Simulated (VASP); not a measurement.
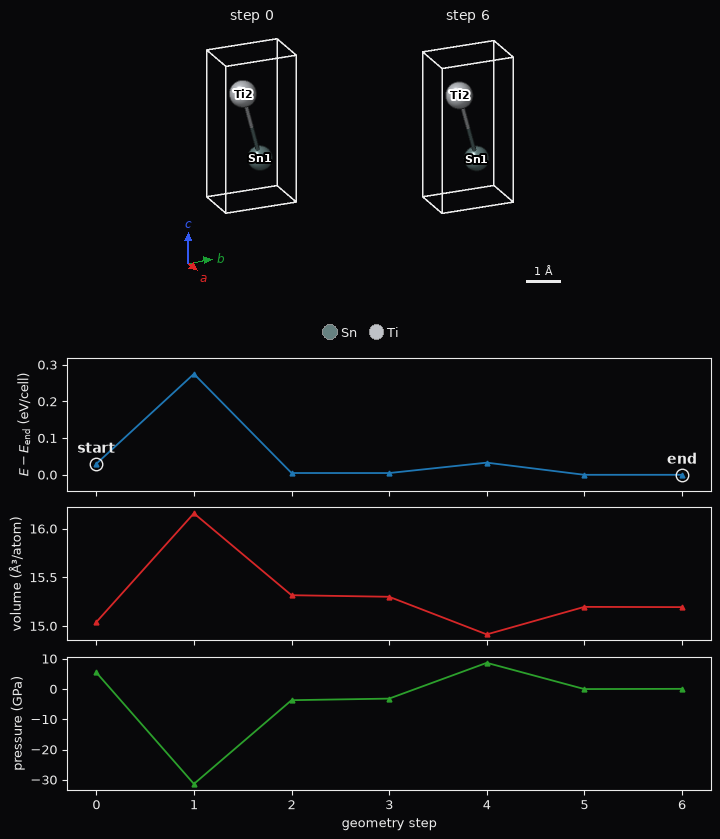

First and last geometry of a relaxation of solid TiSn (a generated structure, set up in P-6m2), with the history of the run. A ball-and-stick model of the cell of the calculation, seen slightly off an axis.

The run lets cell and atoms move.

Level of theory: VASP, Kohn-Sham DFT of a periodic cell, PBEsol, VASP PAW PBE potentials, recommended.

Input
```
SYSTEM = TiSn
PREC = Accurate ; ENCUT = 200
EDIFF = 1E-7 ; ISMEAR = 0
SIGMA = 0.1 ; LREAL = .False.
LASPH = .True. ; NELM = 80
ALGO = Normal ; ISIF = 3
LWAVE = .False. ; LCHARG = .False.
GGA = PS ; IBRION = 2
NSW = 60 ; EDIFFG = -0.01
```

Launched with:
```bash
cat potpaw_PBE.64/Sn_d/POTCAR potpaw_PBE.64/Ti_sv/POTCAR > POTCAR
mpirun -np 1 vasp_std > vasp.out
```

Question: What do the curves and the structures tell?

Answer: It converged. After 6 geometry steps the energy has fallen by 30.0 meV per cell of the calculation. All forces vanish by symmetry, so only the cell relaxes. The pressure goes from 5.46 to 0.06 GPa. No atom moves by more than 0.005 Å relative to the cell. Cell: a = b 2.801 → 2.834 Å (+1.2 %), c 4.428 → 4.369 Å (−1.3 %). Volume +1.0 %. Among the contacts that change: Ti2–Ti2 2.801 → 2.834 Å, Sn1–Sn1 2.801 → 2.834 Å, Sn1–Ti2 2.742 → 2.729 Å. The space group stays P-6m2 (No. 187). At step 1 the optimiser overshot: the energy rose above the start, and the next steps came back.

```csv
step,"E − E(0), meV/atom","pressure, GPa","volume, Å³/atom"
0,0.00,5.46,15.040
1,122.58,-31.37,16.158
2,-12.54,-3.70,15.317
3,-12.58,-3.17,15.300
4,1.59,8.66,14.914
5,-14.97,-0.02,15.197
6,-14.98,0.06,15.194
```

The PBEsol cell relaxation behind this (2 atoms in its input) took 41 s on one MPI rank of Intel Xeon 6975P-C (Granite Rapids). The host was shared, so the time is rough.

Checking the settings:

There is a fault in the input of the VASP run above. ENCUT = 200 eV lies below the default cutoff (ENMAX) of the Ti_sv potential. An incomplete basis shows most in the stress, where it acts as a false pressure (Pulay stress), and so also in a relaxed cell. The usual choice for stresses is about 1.3 times the largest ENMAX.

So the calculation was run again with this line in the INCAR, and nothing else changed:

```
ENCUT = 360
```

|  | first run | second run |
| --- | --- | --- |
| relaxed volume per atom (Å³) | 15.19 | 19.18 |
| relaxed length of the first cell vector (Å) | 2.834 | 3.122 |
| relaxed length of the third cell vector (Å) | 4.369 | 4.545 |

With the change the relaxed volume per atom grows by 3.99 Å³ (26 %). As far as this setting goes, the second run's values are the better ones. But the second run ends far from its input cell, whose plane waves it kept, so it should be relaxed again from there. The other settings and the input cell are as before, and weren't tested.

Both runs used VASP 6.6.1, the later one in a build with local bug fixes that don't change this comparison. The second took 104 s on one core of an Intel Xeon 6975P-C, on a shared host.
